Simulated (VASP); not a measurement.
## Re: geometry relaxation (part 1 of 4)

- system: Re (slab, 5 atoms in the cell)
- method: Kohn-Sham DFT of a periodic cell, PBE with D3, VASP PAW PBE potentials, recommended, no spin polarisation (VASP 6.6.1)

The structure derives from a Materials Project entry. It belongs to a series of runs on one base structure; here: the (0 0 1) slab of Re, cut from the database cell, not relaxed.

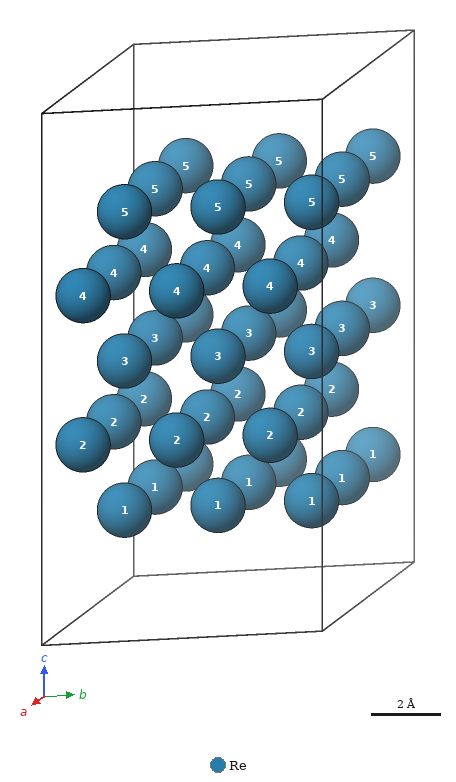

**Figure 1.** The starting structure (spheres-only view of the 3 × 3 repeat of the cell, with the vacuum cut short, seen slightly off an axis; atoms are numbered from 1 in the order of the input).

**Summary**

```csv
quantity,value
outcome,converged
electrons treated,35
free energy,−61.9947 eV
dispersion energy,−2.1530 eV
Fermi energy,1.025 eV
gap on the k-point mesh,none (metallic)
final volume,158.59 Å³
"largest force (length of the vector) at the end, held atoms and coordinates included",0.879 eV/Å
hardware,"1 thread of Intel Xeon (Sapphire Rapids), 176 GiB of memory available, shared host"
wall time,20 min
peak memory,0.34 GiB
```

**Notes**

Spin–orbit coupling is left out, which matters for Re.

**INCAR**
```
SYSTEM = Re
ALGO = Normal
DIPOL = 0.5 0.5 0.500
EDIFF = 1E-6
EDIFFG = -0.01
ENCUT = 520
GGA = PE
IBRION = 2
IDIPOL = 3
ISIF = 2
ISMEAR = 0
IVDW = 11
LASPH = .TRUE.
LCHARG = .FALSE.
LDIPOL = .TRUE.
LREAL = .FALSE.
LWAVE = .FALSE.
NELM = 60
NSW = 60
PREC = Accurate
SIGMA = 0.05
```

**KPOINTS**
```
k-points
0
G
  11 11 1
  0 0 0
```

**POSCAR**
```
Re
1.0
    2.7653363785      0.0000000000      0.0000000000
   -1.3826681892      2.3948515538      0.0000000000
    0.0000000000      0.0000000000     23.9471532600
Re
5
Selective dynamics
Direct
    0.3333333300      0.6666666600      0.3131896271  F F F
    0.6666666700      0.3333333400      0.4065948136  F F F
    0.3333333300      0.6666666600      0.5000000000  T T T
    0.6666666700      0.3333333400      0.5934051864  T T T
    0.3333333300      0.6666666600      0.6868103729  T T T
```

Launch command:
```bash
mpirun -np 1 vasp_std > vasp.out
```

**OSZICAR**
```
N       E                     dE             d eps       ncg     rms          rms(c)
DAV:   1     0.403071310883E+03    0.40307E+03   -0.12380E+04  1103   0.165E+03
DAV:   2     0.354072257928E+02   -0.36766E+03   -0.34298E+03  1271   0.141E+03
DAV:   3    -0.409819160030E+02   -0.76389E+02   -0.71839E+02  1134   0.669E+02
DAV:   4    -0.590013170934E+02   -0.18019E+02   -0.16853E+02  1310   0.205E+02
DAV:   5    -0.622629182835E+02   -0.32616E+01   -0.30743E+01  1328   0.574E+01    0.599E+01
DAV:   6    -0.612604021177E+02    0.10025E+01   -0.22881E+01  1344   0.823E+01    0.274E+01
DAV:   7    -0.848279285832E+02   -0.23568E+02   -0.16824E+02  1344   0.321E+02    0.358E+01
DAV:   8    -0.734390853064E+02    0.11389E+02   -0.19464E+02  1344   0.257E+02    0.169E+01
DAV:   9    -0.581067011273E+02    0.15332E+02   -0.69110E+01  1037   0.191E+02    0.145E+01
DAV:  10    -0.591636793877E+02   -0.10570E+01   -0.26128E+01  1344   0.747E+01    0.653E+00
DAV:  11    -0.596184437933E+02   -0.45476E+00   -0.51951E+00  1323   0.252E+01    0.423E+00
DAV:  12    -0.596773883009E+02   -0.58945E-01   -0.11358E+00  1344   0.135E+01    0.412E+00
DAV:  13    -0.597545024445E+02   -0.77114E-01   -0.58070E-01  1344   0.100E+01    0.414E+00
DAV:  14    -0.597953403513E+02   -0.40838E-01   -0.23370E-01  1336   0.553E+00    0.344E+00
DAV:  15    -0.598358512905E+02   -0.40511E-01   -0.16189E-01  1336   0.502E+00    0.177E+00
DAV:  16    -0.598006810926E+02    0.35170E-01   -0.16881E-01  1344   0.570E+00    0.157E+00
DAV:  17    -0.597814987480E+02    0.19182E-01   -0.87233E-02  1336   0.331E+00    0.126E+00
DAV:  18    -0.597716101843E+02    0.98886E-02   -0.63927E-02  1344   0.242E+00    0.949E-01
DAV:  19    -0.597676133320E+02    0.39969E-02   -0.55592E-02  1344   0.214E+00    0.551E-01
DAV:  20    -0.597679604764E+02   -0.34714E-03   -0.49020E-02  1336   0.167E+00    0.327E-01
DAV:  21    -0.597708951024E+02   -0.29346E-02   -0.38988E-02  1312   0.124E+00    0.181E-01
DAV:  22    -0.597736545283E+02   -0.27594E-02   -0.32369E-02  1344   0.668E-01    0.138E-01
DAV:  23    -0.597763367205E+02   -0.26822E-02   -0.27397E-02  1336   0.558E-01    0.112E-01
DAV:  24    -0.597783432213E+02   -0.20065E-02   -0.20809E-02  1312   0.918E-01    0.781E-02
DAV:  25    -0.597800081728E+02   -0.16650E-02   -0.16570E-02  1328   0.349E-01    0.766E-02
DAV:  26    -0.597813116784E+02   -0.13035E-02   -0.13358E-02  1048   0.261E-01    0.277E-02
DAV:  27    -0.597824699835E+02   -0.11583E-02   -0.11593E-02  1056   0.173E-01    0.226E-02
DAV:  28    -0.597834112504E+02   -0.94127E-03   -0.94236E-03   712   0.171E-01    0.328E-02
DAV:  29    -0.597841826543E+02   -0.77140E-03   -0.77731E-03   744   0.103E-01    0.361E-02
DAV:  30    -0.597848500332E+02   -0.66738E-03   -0.65810E-03   624   0.134E-01    0.455E-02
DAV:  31    -0.597853978353E+02   -0.54780E-03   -0.58074E-03   672   0.156E-01    0.417E-02
DAV:  32    -0.597858220288E+02   -0.42419E-03   -0.42318E-03   705   0.901E-02    0.461E-02
DAV:  33    -0.597861054657E+02   -0.28344E-03   -0.30238E-03   601   0.125E-01    0.449E-02
DAV:  34    -0.597863079467E+02   -0.20248E-03   -0.24485E-03  1202   0.141E-01    0.466E-02
DAV:  35    -0.597864822938E+02   -0.17435E-03   -0.18748E-03   777   0.859E-02    0.406E-02
DAV:  36    -0.597866282192E+02   -0.14593E-03   -0.14745E-03   712   0.573E-02    0.461E-02
DAV:  37    -0.597867545999E+02   -0.12638E-03   -0.12614E-03   576   0.550E-02    0.449E-02
DAV:  38    -0.597868587945E+02   -0.10419E-03   -0.10688E-03   516   0.528E-02    0.465E-02
DAV:  39    -0.597869453100E+02   -0.86516E-04   -0.90889E-04   516   0.523E-02    0.437E-02
DAV:  40    -0.597870186963E+02   -0.73386E-04   -0.74654E-04   486   0.441E-02    0.476E-02
DAV:  41    -0.597870746330E+02   -0.55937E-04   -0.61075E-04   456   0.581E-02    0.443E-02
DAV:  42    -0.597871116970E+02   -0.37064E-04   -0.49769E-04   543   0.552E-02    0.422E-02
DAV:  43    -0.597871529171E+02   -0.41220E-04   -0.45485E-04   628   0.471E-02    0.472E-02
DAV:  44    -0.597871906450E+02   -0.37728E-04   -0.40295E-04   525   0.463E-02    0.470E-02
DAV:  45    -0.597872291027E+02   -0.38458E-04   -0.41750E-04   441   0.467E-02    0.509E-02
DAV:  46    -0.597872696215E+02   -0.40519E-04   -0.39695E-04   441   0.425E-02    0.510E-02
DAV:  47    -0.597873043583E+02   -0.34737E-04   -0.34346E-04   441   0.339E-02    0.521E-02
DAV:  48    -0.597873350275E+02   -0.30669E-04   -0.31845E-04   456   0.397E-02    0.510E-02
DAV:  49    -0.597873612275E+02   -0.26200E-04   -0.27107E-04   456   0.322E-02    0.537E-02
DAV:  50    -0.597873836312E+02   -0.22404E-04   -0.23429E-04   481   0.360E-02    0.522E-02
DAV:  51    -0.597874011171E+02   -0.17486E-04   -0.29112E-04   442   0.791E-02    0.473E-02
DAV:  52    -0.597874284707E+02   -0.27354E-04   -0.25658E-04   535   0.433E-02    0.542E-02
DAV:  53    -0.597874489654E+02   -0.20495E-04   -0.19597E-04   456   0.303E-02    0.482E-02
DAV:  54    -0.597874664499E+02   -0.17485E-04   -0.18406E-04   396   0.444E-02    0.547E-02
DAV:  55    -0.597874936573E+02   -0.27207E-04   -0.22218E-04   483   0.411E-02    0.530E-02
DAV:  56    -0.597875204792E+02   -0.26822E-04   -0.21580E-04   466   0.464E-02    0.630E-02
DAV:  57    -0.597875407070E+02   -0.20228E-04   -0.18119E-04   411   0.465E-02    0.569E-02
DAV:  58    -0.597875547914E+02   -0.14084E-04   -0.16655E-04   396   0.412E-02    0.631E-02
DAV:  59    -0.597875717856E+02   -0.16994E-04   -0.15316E-04   396   0.389E-02    0.587E-02
DAV:  60    -0.597875873741E+02   -0.15589E-04   -0.15258E-04   396   0.329E-02
   1 F= -.61932620E+02 E0= -.61928995E+02  d E =-.619326E+02
       N       E                     dE             d eps       ncg     rms          rms(c)
DAV:   1    -0.598086514745E+02   -0.21080E-01   -0.16596E+01   995   0.320E+01    0.109E+00
DAV:   2    -0.606614664310E+02   -0.85281E+00   -0.48359E+00  1304   0.481E+01    0.454E+00
DAV:   3    -0.598241068141E+02    0.83736E+00   -0.42890E+00  1344   0.382E+01    0.159E+00
DAV:   4    -0.598348280047E+02   -0.10721E-01   -0.40865E-01  1272   0.106E+01    0.154E+00
DAV:   5    -0.598447452563E+02   -0.99173E-02   -0.10231E-01  1328   0.338E+00    0.136E+00
DAV:   6    -0.598455141527E+02   -0.76890E-03   -0.90396E-02  1336   0.538E+00    0.160E+00
DAV:   7    -0.598475927530E+02   -0.20786E-02   -0.34863E-02  1344   0.230E+00    0.131E+00
DAV:   8    -0.598488320123E+02   -0.12393E-02   -0.49128E-02  1312   0.425E+00    0.104E+00
DAV:   9    -0.598527598518E+02   -0.39278E-02   -0.44032E-02  1344   0.448E+00    0.984E-01
DAV:  10    -0.598506132226E+02    0.21466E-02   -0.13376E-02  1232   0.226E+00    0.106E+00
DAV:  11    -0.598505343476E+02    0.78875E-04   -0.44061E-03  1296   0.565E-01    0.112E+00
DAV:  12    -0.598509943508E+02   -0.46000E-03   -0.27306E-03  1272   0.448E-01    0.125E+00
DAV:  13    -0.598457338731E+02    0.52605E-02   -0.15899E-02  1286   0.318E+00    0.830E-01
DAV:  14    -0.598457502371E+02   -0.16364E-04   -0.26516E-03  1272   0.579E-01    0.822E-01
DAV:  15    -0.598456986849E+02    0.51552E-04   -0.10309E-03  1296   0.287E-01    0.708E-01
DAV:  16    -0.598452395379E+02    0.45915E-03   -0.14922E-03  1336   0.618E-01    0.526E-01
DAV:  17    -0.598447909868E+02    0.44855E-03   -0.20544E-03  1288   0.884E-01    0.209E-01
DAV:  18    -0.598447386371E+02    0.52350E-04   -0.10244E-03  1168   0.640E-01    0.131E-01
DAV:  19    -0.598447989635E+02   -0.60326E-04   -0.56600E-04  1264   0.151E-01    0.129E-01
DAV:  20    -0.598448368152E+02   -0.37852E-04   -0.55861E-04  1216   0.175E-01    0.563E-02
DAV:  21    -0.598448719682E+02   -0.35153E-04   -0.56212E-04  1320   0.261E-01    0.159E-02
DAV:  22    -0.598449087070E+02   -0.36739E-04   -0.37788E-04  1144   0.117E-01    0.172E-02
DAV:  23    -0.598449405523E+02   -0.31845E-04   -0.34909E-04   604   0.788E-02    0.140E-02
DAV:  24    -0.598449698640E+02   -0.29312E-04   -0.29990E-04   570   0.374E-02    0.112E-02
DAV:  25    -0.598449965752E+02   -0.26711E-04   -0.26747E-04   555   0.327E-02    0.167E-02
DAV:  26    -0.598450239471E+02   -0.27372E-04   -0.27055E-04   516   0.251E-02    0.152E-02
DAV:  27    -0.598450513784E+02   -0.27431E-04   -0.27572E-04   486   0.338E-02    0.154E-02
DAV:  28    -0.598450747400E+02   -0.23362E-04   -0.23298E-04   486   0.212E-02    0.127E-02
DAV:  29    -0.598450950826E+02   -0.20343E-04   -0.20171E-04   471   0.326E-02    0.173E-02
DAV:  30    -0.598451137713E+02   -0.18689E-04   -0.19071E-04   471   0.251E-02    0.137E-02
DAV:  31    -0.598451384736E+02   -0.24702E-04   -0.24070E-04   451   0.272E-02    0.167E-02
DAV:  32    -0.598451586853E+02   -0.20212E-04   -0.20393E-04   441   0.191E-02    0.144E-02
DAV:  33    -0.598451751846E+02   -0.16499E-04   -0.17045E-04   396   0.177E-02    0.179E-02
DAV:  34    -0.598451944034E+02   -0.19219E-04   -0.19993E-04   396   0.293E-02    0.174E-02
DAV:  35    -0.598452098401E+02   -0.15437E-04   -0.16642E-04   396   0.347E-02    0.293E-02
DAV:  36    -0.598452232235E+02   -0.13383E-04   -0.13466E-04   610   0.273E-02    0.331E-02
DAV:  37    -0.598452335715E+02   -0.10348E-04   -0.10470E-04   396   0.480E-02    0.288E-02
DAV:  38    -0.598452451135E+02   -0.11542E-04   -0.11768E-04   420   0.276E-02    0.392E-02
DAV:  39    -0.598452551561E+02   -0.10043E-04   -0.10049E-04   396   0.323E-02    0.312E-02
DAV:  40    -0.598452627715E+02   -0.76154E-05   -0.77683E-05   396   0.267E-02    0.406E-02
DAV:  41    -0.598452712660E+02   -0.84945E-05   -0.86650E-05   396   0.259E-02    0.344E-02
DAV:  42    -0.598452784040E+02   -0.71380E-05   -0.72805E-05   396   0.313E-02    0.429E-02
DAV:  43    -0.598452849298E+02   -0.65257E-05   -0.66428E-05   396   0.226E-02    0.376E-02
DAV:  44    -0.598452907012E+02   -0.57714E-05   -0.57523E-05   396   0.319E-02    0.436E-02
DAV:  45    -0.598452953002E+02   -0.45990E-05   -0.45974E-05   381   0.202E-02    0.384E-02
DAV:  46    -0.598452998792E+02   -0.45790E-05   -0.45902E-05   381   0.270E-02    0.437E-02
DAV:  47    -0.598453057698E+02   -0.58906E-05   -0.61716E-05   474   0.196E-02    0.446E-02
DAV:  48    -0.598453106238E+02   -0.48540E-05   -0.48896E-05   381   0.361E-02    0.458E-02
DAV:  49    -0.598453141949E+02   -0.35711E-05   -0.35572E-05   366   0.171E-02    0.451E-02
DAV:  50    -0.598453173164E+02   -0.31215E-05   -0.31508E-05   366   0.299E-02    0.451E-02
DAV:  51    -0.598453199792E+02   -0.26628E-05   -0.26566E-05   366   0.163E-02    0.452E-02
DAV:  52    -0.598453229394E+02   -0.29601E-05   -0.30109E-05   366   0.242E-02    0.414E-02
DAV:  53    -0.598453252931E+02   -0.23537E-05   -0.23643E-05   366   0.132E-02    0.414E-02
DAV:  54    -0.598453280788E+02   -0.27857E-05   -0.26224E-05   366   0.196E-02    0.409E-02
DAV:  55    -0.598453306197E+02   -0.25409E-05   -0.28121E-05   366   0.146E-02    0.407E-02
DAV:  56    -0.598453341760E+02   -0.35563E-05   -0.32672E-05   366   0.175E-02    0.401E-02
DAV:  57    -0.598453363298E+02   -0.21538E-05   -0.25229E-05   366   0.203E-02    0.358E-02
DAV:  58    -0.598453377141E+02   -0.13842E-05   -0.17923E-05   366   0.112E-02    0.379E-02
DAV:  59    -0.598453389169E+02   -0.12029E-05   -0.15056E-05   366   0.140E-02    0.399E-02
DAV:  60    -0.598453413504E+02   -0.24334E-05   -0.18765E-05   366   0.173E-02
   2 F= -.61991250E+02 E0= -.61989058E+02  d E =-.586301E-01
       N       E                     dE             d eps       ncg     rms          rms(c)
DAV:   1    -0.598457706070E+02   -0.43169E-03   -0.36526E-01  1008   0.471E+00    0.162E-01
DAV:   2    -0.598691214527E+02   -0.23351E-01   -0.16340E-01  1320   0.822E+00    0.772E-01
DAV:   3    -0.598453541254E+02    0.23767E-01   -0.12423E-01  1328   0.686E+00    0.217E-01
DAV:   4    -0.598459508878E+02   -0.59676E-03   -0.10725E-02  1288   0.144E+00    0.196E-01
DAV:   5    -0.598462233585E+02   -0.27247E-03   -0.27014E-03  1280   0.385E-01    0.204E-01
DAV:   6    -0.598463445151E+02   -0.12116E-03   -0.11109E-03  1168   0.168E-01    0.209E-01
DAV:   7    -0.598466600085E+02   -0.31549E-03   -0.42343E-03  1344   0.108E+00    0.176E-01
DAV:   8    -0.598471549713E+02   -0.49496E-03   -0.39586E-03  1344   0.983E-01    0.205E-01
DAV:   9    -0.598480306477E+02   -0.87568E-03   -0.24832E-03  1336   0.628E-01    0.250E-01
DAV:  10    -0.598485458292E+02   -0.51518E-03   -0.14842E-03  1344   0.471E-01    0.298E-01
DAV:  11    -0.598485930166E+02   -0.47187E-04   -0.67218E-04  1280   0.174E-01    0.318E-01
DAV:  12    -0.598489627054E+02   -0.36969E-03   -0.56851E-04   896   0.198E-01    0.341E-01
DAV:  13    -0.598497283010E+02   -0.76560E-03   -0.82517E-04  1336   0.446E-01    0.470E-01
DAV:  14    -0.598520495004E+02   -0.23212E-02   -0.22732E-03  1344   0.769E-01    0.664E-01
DAV:  15    -0.598519923014E+02    0.57199E-04   -0.62437E-04  1211   0.269E-01    0.657E-01
DAV:  16    -0.598518941967E+02    0.98105E-04   -0.30457E-04  1072   0.157E-01    0.672E-01
DAV:  17    -0.598525626477E+02   -0.66845E-03   -0.32624E-04  1008   0.257E-01    0.688E-01
DAV:  18    -0.598528361488E+02   -0.27350E-03   -0.22317E-04  1240   0.140E-01    0.709E-01
DAV:  19    -0.598505265613E+02    0.23096E-02   -0.15176E-03  1205   0.985E-01    0.478E-01
DAV:  20    -0.598516065356E+02   -0.10800E-02   -0.45538E-04  1169   0.539E-01    0.568E-01
DAV:  21    -0.598518104991E+02   -0.20396E-03   -0.10495E-04  1099   0.117E-01    0.578E-01
DAV:  22    -0.598493363784E+02    0.24741E-02   -0.18317E-03  1328   0.102E+00    0.382E-01
DAV:  23    -0.598474597543E+02    0.18766E-02   -0.33624E-03  1344   0.116E+00    0.237E-01
DAV:  24    -0.598470401032E+02    0.41965E-03   -0.81619E-04  1312   0.416E-01    0.212E-01
DAV:  25    -0.598464268814E+02    0.61322E-03   -0.27492E-03  1344   0.819E-01    0.156E-01
DAV:  26    -0.598464789325E+02   -0.52051E-04   -0.16968E-03  1344   0.653E-01    0.183E-01
DAV:  27    -0.598463997735E+02    0.79159E-04   -0.75891E-04  1192   0.627E-01    0.543E-02
DAV:  28    -0.598464199267E+02   -0.20153E-04   -0.16262E-04  1296   0.145E-01    0.586E-02
DAV:  29    -0.598464202635E+02   -0.33675E-06   -0.95559E-05   864   0.133E-01    0.901E-02
DAV:  30    -0.598464285608E+02   -0.82973E-05   -0.71115E-05  1040   0.960E-02    0.974E-02
DAV:  31    -0.598464290809E+02   -0.52006E-06   -0.43941E-05   624   0.885E-02    0.916E-02
DAV:  32    -0.598464318772E+02   -0.27964E-05   -0.25698E-05   640   0.368E-02    0.816E-02
DAV:  33    -0.598464336606E+02   -0.17834E-05   -0.23436E-05   561   0.639E-02    0.845E-02
DAV:  34    -0.598464328935E+02    0.76719E-06   -0.14551E-05   556   0.464E-02    0.701E-02
DAV:  35    -0.598464335223E+02   -0.62883E-06   -0.14150E-05   726   0.360E-02    0.593E-02
DAV:  36    -0.598464337350E+02   -0.21272E-06   -0.41956E-06   540   0.477E-02
   3 F= -.61992480E+02 E0= -.61990385E+02  d E =-.598600E-01
       N       E                     dE             d eps       ncg     rms          rms(c)
DAV:   1    -0.598463821141E+02    0.51408E-04   -0.87935E-03  1008   0.732E-01    0.809E-02
DAV:   2    -0.598468508200E+02   -0.46871E-03   -0.37759E-03  1328   0.128E+00    0.136E-01
DAV:   3    -0.598463888318E+02    0.46199E-03   -0.21628E-03  1288   0.933E-01    0.736E-02
DAV:   4    -0.598465755227E+02   -0.18669E-03   -0.12022E-03  1336   0.662E-01    0.926E-02
DAV:   5    -0.598463850902E+02    0.19043E-03   -0.95102E-04  1320   0.639E-01    0.323E-02
DAV:   6    -0.598463995777E+02   -0.14488E-04   -0.21655E-04  1336   0.215E-01    0.338E-02
DAV:   7    -0.598463946535E+02    0.49243E-05   -0.65769E-05  1032   0.136E-01    0.237E-02
DAV:   8    -0.598463903717E+02    0.42818E-05   -0.57376E-05  1048   0.116E-01    0.143E-02
DAV:   9    -0.598463901801E+02    0.19162E-06   -0.34183E-05   688   0.958E-02    0.696E-03
DAV:  10    -0.598463910089E+02   -0.82881E-06   -0.13391E-05   688   0.547E-02    0.882E-03
DAV:  11    -0.598463917621E+02   -0.75325E-06   -0.82373E-06   579   0.339E-02
   4 F= -.61992459E+02 E0= -.61990367E+02  d E =-.598396E-01
       N       E                     dE             d eps       ncg     rms          rms(c)
DAV:   1    -0.598456883429E+02    0.70267E-03   -0.12061E-01  1000   0.277E+00    0.840E-02
DAV:   2    -0.598462772957E+02   -0.58895E-03   -0.51610E-03  1033   0.213E+00    0.163E-01
```

(Continued in part 2 of 4.)

Follow-up:

There is a warning in the output of the VASP run above:

```
Your highest band is occupied at some k-points! Unless you are
performing a calculation for an insulator or semiconductor, without
unoccupied bands, you have included TOO FEW BANDS!! Please increase
the parameter NBANDS in file INCAR to ensure that the highest band
is unoccupied at all k-points. It is always recommended to include
a few unoccupied bands to accelerate the convergence of
molecular-dynamics runs (even for insulators or semiconductors),
since the presence of unoccupied bands improves wavefunction
prediction and helps to suppress 'band-crossings'.
```

With 21 bands the highest one wasn't always empty. A run without an empty band can't tell whether further states should be occupied, and if they should, its results are off.

The run was repeated with this line in the INCAR, and nothing else changed:

```
NBANDS = 30
```

The warning no longer appears.

|  | first run | second run |
| --- | --- | --- |
| energy per atom, σ → 0 (eV) | -12.3985 | -12.3985 |

Here the values hardly move, which could only be known by checking.

Both runs used VASP 6.6.1, the later one in a build with local bug fixes. The second took 14 min on one core of an Intel Xeon 6975P-C, on a shared host.
